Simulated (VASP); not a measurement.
## Ga: geometry relaxation (part 4 of 5)

The same run, continued: Ga (4 atoms in the cell); Kohn-Sham DFT of a periodic cell, PBE, VASP PAW PBE potentials, recommended, no spin polarisation (VASP 6.6.1); cutoff 200 eV, 12×12×10 k-mesh, Gaussian smearing of 0.1 eV. The structure derives from an entry of the Crystallography Open Database.

Geometry of the input (Å; fractional positions):
```
2.0957  -3.5866  -0.0000
2.0957  3.5866  0.0000
0.0000  -0.0000  4.2118
Ga 0.8456  0.1544  0.0833
Ga 0.6544  0.3456  0.5833
Ga 0.1544  0.8456  0.9167
Ga 0.3456  0.6544  0.4167
```

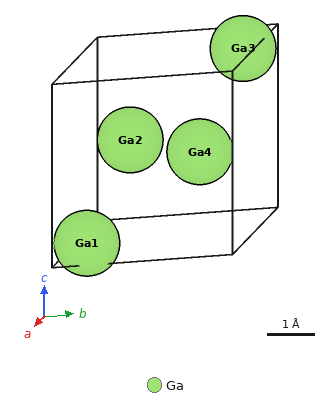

Fig. 1: The geometry at step 12, counting from 0 (spheres-only view of the cell of the calculation, seen slightly off an axis; atoms are numbered from 1 in the order of the input).

Parts of OUTCAR, continued
```
 k-point     1 :       0.0000    0.0000    0.0000
  band No.  band energies     occupation
      1      -7.7309      2.00000
      2      -7.7182      2.00000
      3      -7.6344      2.00000
      4      -7.6084      2.00000
      5      -7.5677      2.00000
      6      -7.5385      2.00000
      7      -7.4714      2.00000
      8      -7.2850      2.00000
      9      -7.2780      2.00000
     10      -7.2765      2.00000
     11      -7.2086      2.00000
     12      -7.1578      2.00000
     13      -7.1526      2.00000
     14      -7.0902      2.00000
     15      -7.0180      2.00000
     16      -6.9466      2.00000
     17      -6.8272      2.00000
     18      -6.8160      2.00000
     19      -6.7430      2.00000
     20      -6.6255      2.00000
     21      -5.3119      2.00000
     22       3.8763      2.00000
     23       4.2596      2.00000
     24       6.1038      2.00000
     25       7.0528      2.00000
     26       7.7874      2.00000
     27       9.3877      0.00000
     28       9.4548      0.00000
     29       9.8807      0.00000
     30      15.4005      0.00000
     31      15.8138      0.00000

 k-point     2 :       0.0833    0.0000    0.0000
  band No.  band energies     occupation
      1      -7.7233      2.00000
      2      -7.7228      2.00000
      3      -7.6362      2.00000
      4      -7.6145      2.00000
      5      -7.5549      2.00000
      6      -7.5343      2.00000
      7      -7.4714      2.00000
      8      -7.3319      2.00000
      9      -7.2717      2.00000
     10      -7.2594      2.00000
     11      -7.1940      2.00000
     12      -7.1728      2.00000
     13      -7.1332      2.00000
     14      -7.0868      2.00000
     15      -7.0113      2.00000
     16      -6.9323      2.00000
     17      -6.8288      2.00000
     18      -6.8101      2.00000
     19      -6.7544      2.00000
     20      -6.6249      2.00000
     21      -5.2220      2.00000
     22       3.9493      2.00000
     23       4.2513      2.00000
     24       5.1401      2.00000
     25       6.8143      2.00000
     26       8.1567      2.00000
     27       8.7567      0.01354
     28      10.2861      0.00000
     29      10.9986      0.00000
     30      14.7018      0.00000
     31      15.0183      0.00000

 k-point     3 :       0.1667    0.0000    0.0000
  band No.  band energies     occupation
      1      -7.7255      2.00000
      2      -7.6998      2.00000
      3      -7.6431      2.00000
      4      -7.6188      2.00000
      5      -7.5126      2.00000
      6      -7.5095      2.00000
      7      -7.4411      2.00000
      8      -7.4004      2.00000
      9      -7.2849      2.00000
     10      -7.2668      2.00000
     11      -7.1475      2.00000
     12      -7.1428      2.00000
     13      -7.1226      2.00000
     14      -7.0644      2.00000
     15      -6.9876      2.00000
     16      -6.8979      2.00000
     17      -6.8370      2.00000
     18      -6.7910      2.00000
     19      -6.7824      2.00000
     20      -6.6099      2.00000
     21      -4.9503      2.00000
     22       3.3886      2.00000
     23       4.1532      2.00000
     24       4.5666      2.00000
     25       6.3627      2.00000
     26       7.2425      2.00000
     27      10.2063      0.00000
     28      11.2386      0.00000
     29      12.5549      0.00000
     30      13.4033      0.00000
     31      13.9120      0.00000

 k-point     4 :       0.2500    0.0000    0.0000
  band No.  band energies     occupation
      1      -7.7474      2.00000
      2      -7.6704      2.00000
      3      -7.6586      2.00000
      4      -7.6263      2.00000
      5      -7.5354      2.00000
      6      -7.4730      2.00000
      7      -7.4580      2.00000
      8      -7.4163      2.00000
      9      -7.3446      2.00000
     10      -7.2638      2.00000
     11      -7.1425      2.00000
     12      -7.1172      2.00000
     13      -7.0819      2.00000
     14      -7.0339      2.00000
     15      -6.9547      2.00000
     16      -6.8845      2.00000
     17      -6.8427      2.00000
     18      -6.8187      2.00000
     19      -6.7632      2.00000
     20      -6.6161      2.00000
     21      -4.4945      2.00000
     22       1.8774      2.00000
     23       4.4239      2.00000
     24       4.6704      2.00000
     25       6.0116      2.00000
     26       6.6663      2.00000
     27      11.6830      0.00000
     28      11.9981      0.00000
     29      11.9993      0.00000
     30      12.5147      0.00000
     31      14.6975      0.00000

 k-point     5 :       0.3333    0.0000    0.0000
  band No.  band energies     occupation
      1      -7.7333      2.00000
      2      -7.6698      2.00000
      3      -7.6666      2.00000
      4      -7.6206      2.00000
      5      -7.5485      2.00000
      6      -7.5223      2.00000
      7      -7.4192      2.00000
      8      -7.4068      2.00000
      9      -7.3958      2.00000
     10      -7.2616      2.00000
     11      -7.1776      2.00000
     12      -7.0864      2.00000
     13      -7.0600      2.00000
     14      -6.9778      2.00000
     15      -6.9295      2.00000
     16      -6.9174      2.00000
     17      -6.8771      2.00000
     18      -6.8297      2.00000
     19      -6.7509      2.00000
     20      -6.6417      2.00000
     21      -3.8550      2.00000
     22       0.4326      2.00000
     23       4.6094      2.00000
     24       4.7241      2.00000
     25       5.9740      2.00000
     26       6.4719      2.00000
     27      10.8101      0.00000
     28      10.8527      0.00000
     29      13.0365      0.00000
     30      13.7179      0.00000
     31      14.5117      0.00000

 [... the levels of 18 k-points are left out ...]

 k-point    24 :      -0.4167    0.1667    0.0000
  band No.  band energies     occupation
      1      -7.7606      2.00000
      2      -7.7453      2.00000
      3      -7.6437      2.00000
      4      -7.6089      2.00000
      5      -7.5856      2.00000
      6      -7.5080      2.00000
      7      -7.4459      2.00000
      8      -7.4447      2.00000
      9      -7.3337      2.00000
     10      -7.2473      2.00000
     11      -7.2024      2.00000
     12      -7.0789      2.00000
     13      -7.0173      2.00000
     14      -6.9757      2.00000
     15      -6.9172      2.00000
     16      -6.8745      2.00000
     17      -6.8568      2.00000
     18      -6.8107      2.00000
     19      -6.7645      2.00000
     20      -6.6652      2.00000
     21      -3.6369      2.00000
     22       0.7947      2.00000
     23       2.2458      2.00000
     24       5.8297      2.00000
     25       5.9288      2.00000
     26       8.1669      2.00000
     27      10.5894      0.00000
     28      11.0161      0.00000
     29      11.3049      0.00000
     30      12.2817      0.00000
     31      13.2170      0.00000

 [... further k-points ...]

------------------------ aborting loop because EDIFF is reached ----------------------------------------

  FORCE on cell =-STRESS in cart. coord.  units (eV):
  Direction    XX          YY          ZZ          XY          YZ          ZX
  --------------------------------------------------------------------------------------
  -------------------------------------------------------------------------------------
  Total        0.0013825     -0.0062859      0.0019127      0.0000000      0.0000000      0.0000000
  in kB        0.0395466     -0.1798135      0.0547135      0.0000000      0.0000000      0.0000000
  external PRESSURE =      -0.0285178 kB  Pullay stress =       0.0000000 kB

 VOLUME and BASIS-vectors are now :
 -----------------------------------------------------------------------------
  energy-cutoff  :      200.00
  volume of cell :       56.01
      direct lattice vectors                 reciprocal lattice vectors
     2.002227749 -3.459975305 -0.000000000     0.249721841 -0.144509702 -0.000000000
     2.002227749  3.459975305  0.000000000     0.249721841  0.144509702  0.000000000
     0.000000000 -0.000000000  4.042405454     0.000000000 -0.000000000  0.247377462

 POSITION                                       TOTAL-FORCE (eV/Angst)
 -----------------------------------------------------------------------------------
      2.00223     -2.39325      0.33455         0.000000      0.000901     -0.000174
      2.00223     -1.06672      2.35575         0.000000     -0.000901     -0.000174
      2.00223      2.39325      3.70786         0.000000     -0.000901      0.000174
      2.00223      1.06672      1.68665         0.000000      0.000901      0.000174
 -----------------------------------------------------------------------------------
    total drift:                               -0.000000     -0.000000      0.000000

  FREE ENERGIE OF THE ION-ELECTRON SYSTEM (eV)
  ---------------------------------------------------
  free  energy   TOTEN  =       -10.1593327673 eV

  energy  without entropy=      -10.1573993816  energy(sigma->0) =      -10.15836607

 reached required accuracy - stopping structural energy minimisation
```

CONTCAR
```
Ga
   1.00000000000000
     2.0022277490152662   -3.4599753046055004   -0.0000000000000000
     2.0022277490152662    3.4599753046055004    0.0000000000000000
     0.0000000000000000   -0.0000000000000000    4.0424054544627133
  Ga
     4
Direct
     0.8458483896183870    0.1541516103816128    0.0827596018097289
     0.6541516103816130    0.3458483896183872    0.5827596018097289
     0.1541516103816128    0.8458483896183870    0.9172403981902711
     0.3458483896183872    0.6541516103816130    0.4172403981902711

  0.00000000E+00  0.00000000E+00  0.00000000E+00
  0.00000000E+00  0.00000000E+00  0.00000000E+00
  0.00000000E+00  0.00000000E+00  0.00000000E+00
  0.00000000E+00  0.00000000E+00  0.00000000E+00
```

Trajectory as extended XYZ (Å, eV, eV/Å), 31 frames, from step=0 to step=30
```
4
Lattice="2.0957 -3.5866 0.0000 2.0957 3.5866 0.0000 0.0000 0.0000 4.2118" Properties=species:S:1:pos:R:3:forces:R:3 step=0 energy=-8.79140
Ga    2.0957   -2.4790    0.3507    0.0000   0.1154   0.0901
Ga    2.0957   -1.1076    2.4565    0.0000  -0.1154   0.0901
Ga    2.0957    2.4790    3.8611    0.0000  -0.1154  -0.0901
Ga    2.0957    1.1076    1.7552    0.0000   0.1154  -0.0901
4
Lattice="1.4888 -2.5972 -0.0000 1.4888 2.5972 0.0000 0.0000 0.0000 3.0179" Properties=species:S:1:pos:R:3:forces:R:3 step=1 energy=54.65298
Ga    1.4888   -1.7911    0.2544    0.0000  -6.3059  -2.3381
Ga    1.4888   -0.8061    1.7633    0.0000   6.3059  -2.3381
Ga    1.4888    1.7911    2.7635    0.0000   6.3059   2.3381
Ga    1.4888    0.8061    1.2546    0.0000  -6.3059   2.3381
4
Lattice="2.0168 -3.4581 -0.0000 2.0168 3.4581 0.0000 0.0000 0.0000 4.0567" Properties=species:S:1:pos:R:3:forces:R:3 step=2 energy=-10.14784
Ga    2.0168   -2.3913    0.3368    0.0000   0.0712   0.0512
Ga    2.0168   -1.0668    2.3652    0.0000  -0.0712   0.0512
Ga    2.0168    2.3913    3.7199    0.0000  -0.0712  -0.0512
Ga    2.0168    1.0668    1.6915    0.0000   0.0712  -0.0512
4
Lattice="2.0120 -3.4502 -0.0000 2.0120 3.4502 0.0000 0.0000 0.0000 4.0471" Properties=species:S:1:pos:R:3:forces:R:3 step=3 energy=-10.15568
Ga    2.0120   -2.3857    0.3361    0.0000   0.0653   0.0485
Ga    2.0120   -1.0644    2.3596    0.0000  -0.0653   0.0485
Ga    2.0120    2.3857    3.7110    0.0000  -0.0653  -0.0485
Ga    2.0120    1.0644    1.6875    0.0000   0.0653  -0.0485
4
Lattice="2.0099 -3.4468 -0.0000 2.0099 3.4468 0.0000 0.0000 0.0000 4.0430" Properties=species:S:1:pos:R:3:forces:R:3 step=4 energy=-10.15645
Ga    2.0099   -2.3834    0.3358    0.0000   0.0628   0.0474
Ga    2.0099   -1.0634    2.3573    0.0000  -0.0628   0.0474
Ga    2.0099    2.3834    3.7073    0.0000  -0.0628  -0.0474
Ga    2.0099    1.0634    1.6858    0.0000   0.0628  -0.0474
4
Lattice="2.0082 -3.4440 -0.0000 2.0082 3.4440 0.0000 0.0000 0.0000 4.0397" Properties=species:S:1:pos:R:3:forces:R:3 step=5 energy=-10.15594
Ga    2.0082   -2.3814    0.3355    0.0000   0.0607   0.0465
Ga    2.0082   -1.0626    2.3553    0.0000  -0.0607   0.0465
Ga    2.0082    2.3814    3.7042    0.0000  -0.0607  -0.0465
Ga    2.0082    1.0626    1.6843    0.0000   0.0607  -0.0465
4
Lattice="2.0009 -3.4876 -0.0000 2.0009 3.4876 0.0000 0.0000 -0.0000 4.0545" Properties=species:S:1:pos:R:3:forces:R:3 step=6 energy=-10.14242
Ga    2.0009   -2.4092    0.3386    0.0000  -0.2237  -0.0996
Ga    2.0009   -1.0785    2.3658    0.0000   0.2237  -0.0996
Ga    2.0009    2.4092    3.7159    0.0000   0.2237   0.0996
Ga    2.0009    1.0785    1.6886    0.0000  -0.2237   0.0996
4
Lattice="2.0060 -3.4570 -0.0000 2.0060 3.4570 0.0000 0.0000 -0.0000 4.0441" Properties=species:S:1:pos:R:3:forces:R:3 step=7 energy=-10.15884
Ga    2.0060   -2.3897    0.3364    0.0000  -0.0290   0.0011
Ga    2.0060   -1.0673    2.3585    0.0000   0.0290   0.0011
Ga    2.0060    2.3897    3.7077    0.0000   0.0290  -0.0011
Ga    2.0060    1.0673    1.6856    0.0000  -0.0290  -0.0011
4
Lattice="1.9978 -3.4597 -0.0000 1.9978 3.4597 0.0000 0.0000 -0.0000 4.0401" Properties=species:S:1:pos:R:3:forces:R:3 step=8 energy=-10.15806
Ga    1.9978   -2.3923    0.3363    0.0000  -0.0611  -0.0349
Ga    1.9978   -1.0674    2.3564    0.0000   0.0611  -0.0349
Ga    1.9978    2.3923    3.7038    0.0000   0.0611   0.0349
Ga    1.9978    1.0674    1.6837    0.0000  -0.0611   0.0349
4
Lattice="2.0031 -3.4580 -0.0000 2.0031 3.4580 0.0000 0.0000 -0.0000 4.0427" Properties=species:S:1:pos:R:3:forces:R:3 step=9 energy=-10.15920
Ga    2.0031   -2.3906    0.3364    0.0000  -0.0409  -0.0116
Ga    2.0031   -1.0674    2.3577    0.0000   0.0409  -0.0116
Ga    2.0031    2.3906    3.7063    0.0000   0.0409   0.0116
Ga    2.0031    1.0674    1.6849    0.0000  -0.0409   0.0116
4
Lattice="2.0029 -3.4580 -0.0000 2.0029 3.4580 0.0000 0.0000 -0.0000 4.0426" Properties=species:S:1:pos:R:3:forces:R:3 step=10 energy=-10.15919
Ga    2.0029   -2.3907    0.3364    0.0000  -0.0410  -0.0124
Ga    2.0029   -1.0674    2.3577    0.0000   0.0410  -0.0124
Ga    2.0029    2.3907    3.7062    0.0000   0.0410   0.0124
Ga    2.0029    1.0674    1.6849    0.0000  -0.0410   0.0124
4
Lattice="2.0030 -3.4580 -0.0000 2.0030 3.4580 0.0000 0.0000 -0.0000 4.0426" Properties=species:S:1:pos:R:3:forces:R:3 step=11 energy=-10.15920
Ga    2.0030   -2.3906    0.3364    0.0000  -0.0409  -0.0119
Ga    2.0030   -1.0674    2.3577    0.0000   0.0409  -0.0119
Ga    2.0030    2.3906    3.7062    0.0000   0.0409   0.0119
Ga    2.0030    1.0674    1.6849    0.0000  -0.0409   0.0119
4
Lattice="2.0022 -3.4585 -0.0000 2.0022 3.4585 0.0000 0.0000 -0.0000 4.0441" Properties=species:S:1:pos:R:3:forces:R:3 step=12 energy=-10.15929
Ga    2.0022   -2.3923    0.3362    0.0000   0.0066  -0.0055
Ga    2.0022   -1.0662    2.3583    0.0000  -0.0066  -0.0055
Ga    2.0022    2.3923    3.7079    0.0000  -0.0066   0.0055
Ga    2.0022    1.0662    1.6859    0.0000   0.0066   0.0055
4
Lattice="2.0024 -3.4584 -0.0000 2.0024 3.4584 0.0000 0.0000 -0.0000 4.0439" Properties=species:S:1:pos:R:3:forces:R:3 step=13 energy=-10.15930
Ga    2.0024   -2.3920    0.3362    0.0000  -0.0020  -0.0066
Ga    2.0024   -1.0664    2.3582    0.0000   0.0020  -0.0066
Ga    2.0024    2.3920    3.7076    0.0000   0.0020   0.0066
Ga    2.0024    1.0664    1.6857    0.0000  -0.0020   0.0066
4
Lattice="2.0027 -3.4597 -0.0000 2.0027 3.4597 0.0000 0.0000 -0.0000 4.0431" Properties=species:S:1:pos:R:3:forces:R:3 step=14 energy=-10.15931
Ga    2.0027   -2.3931    0.3359    0.0000   0.0010  -0.0065
Ga    2.0027   -1.0666    2.3575    0.0000  -0.0010  -0.0065
Ga    2.0027    2.3931    3.7071    0.0000  -0.0010   0.0065
Ga    2.0027    1.0666    1.6856    0.0000   0.0010   0.0065
4
Lattice="2.0026 -3.4593 -0.0000 2.0026 3.4593 0.0000 0.0000 -0.0000 4.0433" Properties=species:S:1:pos:R:3:forces:R:3 step=15 energy=-10.15931
Ga    2.0026   -2.3928    0.3360    0.0000   0.0001  -0.0066
Ga    2.0026   -1.0665    2.3577    0.0000  -0.0001  -0.0066
Ga    2.0026    2.3928    3.7073    0.0000  -0.0001   0.0066
Ga    2.0026    1.0665    1.6856    0.0000   0.0001   0.0066
4
Lattice="2.0025 -3.4595 -0.0000 2.0025 3.4595 0.0000 0.0000 -0.0000 4.0417" Properties=species:S:1:pos:R:3:forces:R:3 step=16 energy=-10.15931
Ga    2.0025   -2.3930    0.3356    0.0000   0.0010  -0.0059
Ga    2.0025   -1.0665    2.3565    0.0000  -0.0010  -0.0059
Ga    2.0025    2.3930    3.7062    0.0000  -0.0010   0.0059
Ga    2.0025    1.0665    1.6853    0.0000   0.0010   0.0059
4
Lattice="2.0026 -3.4594 -0.0000 2.0026 3.4594 0.0000 0.0000 -0.0000 4.0424" Properties=species:S:1:pos:R:3:forces:R:3 step=17 energy=-10.15932
Ga    2.0026   -2.3929    0.3358    0.0000   0.0008  -0.0061
Ga    2.0026   -1.0665    2.3569    0.0000  -0.0008  -0.0061
Ga    2.0026    2.3929    3.7066    0.0000  -0.0008   0.0061
Ga    2.0026    1.0665    1.6854    0.0000   0.0008   0.0061
4
Lattice="2.0026 -3.4594 -0.0000 2.0026 3.4594 0.0000 0.0000 -0.0000 4.0424" Properties=species:S:1:pos:R:3:forces:R:3 step=18 energy=-10.15932
Ga    2.0026   -2.3929    0.3358    0.0000   0.0004  -0.0065
Ga    2.0026   -1.0665    2.3570    0.0000  -0.0004  -0.0065
Ga    2.0026    2.3929    3.7067    0.0000  -0.0004   0.0065
Ga    2.0026    1.0665    1.6854    0.0000   0.0004   0.0065
4
Lattice="2.0026 -3.4594 -0.0000 2.0026 3.4594 0.0000 0.0000 -0.0000 4.0424" Properties=species:S:1:pos:R:3:forces:R:3 step=19 energy=-10.15932
Ga    2.0026   -2.3929    0.3358    0.0000   0.0009  -0.0057
Ga    2.0026   -1.0665    2.3570    0.0000  -0.0009  -0.0057
Ga    2.0026    2.3929    3.7066    0.0000  -0.0009   0.0057
Ga    2.0026    1.0665    1.6854    0.0000   0.0009   0.0057
4
Lattice="2.0026 -3.4595 -0.0000 2.0026 3.4595 0.0000 0.0000 -0.0000 4.0424" Properties=species:S:1:pos:R:3:forces:R:3 step=20 energy=-10.15932
Ga    2.0026   -2.3930    0.3356    0.0000   0.0014  -0.0049
Ga    2.0026   -1.0665    2.3567    0.0000  -0.0014  -0.0049
Ga    2.0026    2.3930    3.7068    0.0000  -0.0014   0.0049
Ga    2.0026    1.0665    1.6856    0.0000   0.0014   0.0049
4
Lattice="2.0026 -3.4599 -0.0000 2.0026 3.4599 0.0000 0.0000 -0.0000 4.0423" Properties=species:S:1:pos:R:3:forces:R:3 step=21 energy=-10.15933
Ga    2.0026   -2.3933    0.3349    0.0000   0.0036  -0.0015
Ga    2.0026   -1.0666    2.3561    0.0000  -0.0036  -0.0015
Ga    2.0026    2.3933    3.7074    0.0000  -0.0036   0.0015
Ga    2.0026    1.0666    1.6862    0.0000   0.0036   0.0015
4
Lattice="2.0025 -3.4599 -0.0000 2.0025 3.4599 0.0000 0.0000 -0.0000 4.0423" Properties=species:S:1:pos:R:3:forces:R:3 step=22 energy=-10.15933
Ga    2.0025   -2.3933    0.3348    0.0000   0.0035  -0.0010
Ga    2.0025   -1.0666    2.3560    0.0000  -0.0035  -0.0010
Ga    2.0025    2.3933    3.7074    0.0000  -0.0035   0.0010
Ga    2.0025    1.0666    1.6863    0.0000   0.0035   0.0010
4
Lattice="2.0024 -3.4599 -0.0000 2.0024 3.4599 0.0000 0.0000 -0.0000 4.0422" Properties=species:S:1:pos:R:3:forces:R:3 step=23 energy=-10.15933
Ga    2.0024   -2.3933    0.3347    0.0000   0.0034  -0.0006
Ga    2.0024   -1.0666    2.3559    0.0000  -0.0034  -0.0006
Ga    2.0024    2.3933    3.7075    0.0000  -0.0034   0.0006
Ga    2.0024    1.0666    1.6864    0.0000   0.0034   0.0006
4
Lattice="2.0023 -3.4598 -0.0000 2.0023 3.4598 0.0000 0.0000 -0.0000 4.0422" Properties=species:S:1:pos:R:3:forces:R:3 step=24 energy=-10.15933
Ga    2.0023   -2.3932    0.3346    0.0000   0.0031   0.0003
Ga    2.0023   -1.0666    2.3556    0.0000  -0.0031   0.0003
Ga    2.0023    2.3932    3.7076    0.0000  -0.0031  -0.0003
Ga    2.0023    1.0666    1.6865    0.0000   0.0031  -0.0003
```

(Continued in part 5 of 5.)

Timing: the PBE cell relaxation behind this (4 atoms in its input) took 20 min on one MPI rank of AMD EPYC 7R13 (Zen 3). Command: `mpirun -np 1 vasp_std > vasp.out`. The host was shared, so the time is rough.

A closer look at the VASP input:

A setting needs another look in the VASP run above. ENCUT = 200 eV lies below the default cutoff (ENMAX) of the Ga_d potential. An incomplete basis shows most in the stress, where it acts as a false pressure (Pulay stress), and so also in a relaxed cell. The usual choice for stresses is about 1.3 times the largest ENMAX.

So the calculation was run again with this line in the INCAR, all else as before:

```
ENCUT = 380
```

|  | first run | second run |
| --- | --- | --- |
| relaxed volume per atom (Å³) | 14.00 | 20.34 |
| relaxed length of the first cell vector (Å) | 3.998 | 4.498 |
| relaxed length of the third cell vector (Å) | 4.042 | 4.590 |

With the change the relaxed volume per atom grows by 6.34 Å³ (45 %). As far as this setting goes, the second run's values are the better ones. But the second run ends far from its input cell, whose plane waves it kept, so it should be relaxed again from there. The other settings and the input cell are as before, and weren't tested.

Both runs used VASP 6.6.1, the later one in a build with local bug fixes that don't change this comparison. The second took 35 min on one core of an Intel Xeon Platinum 8375C, on a shared host.
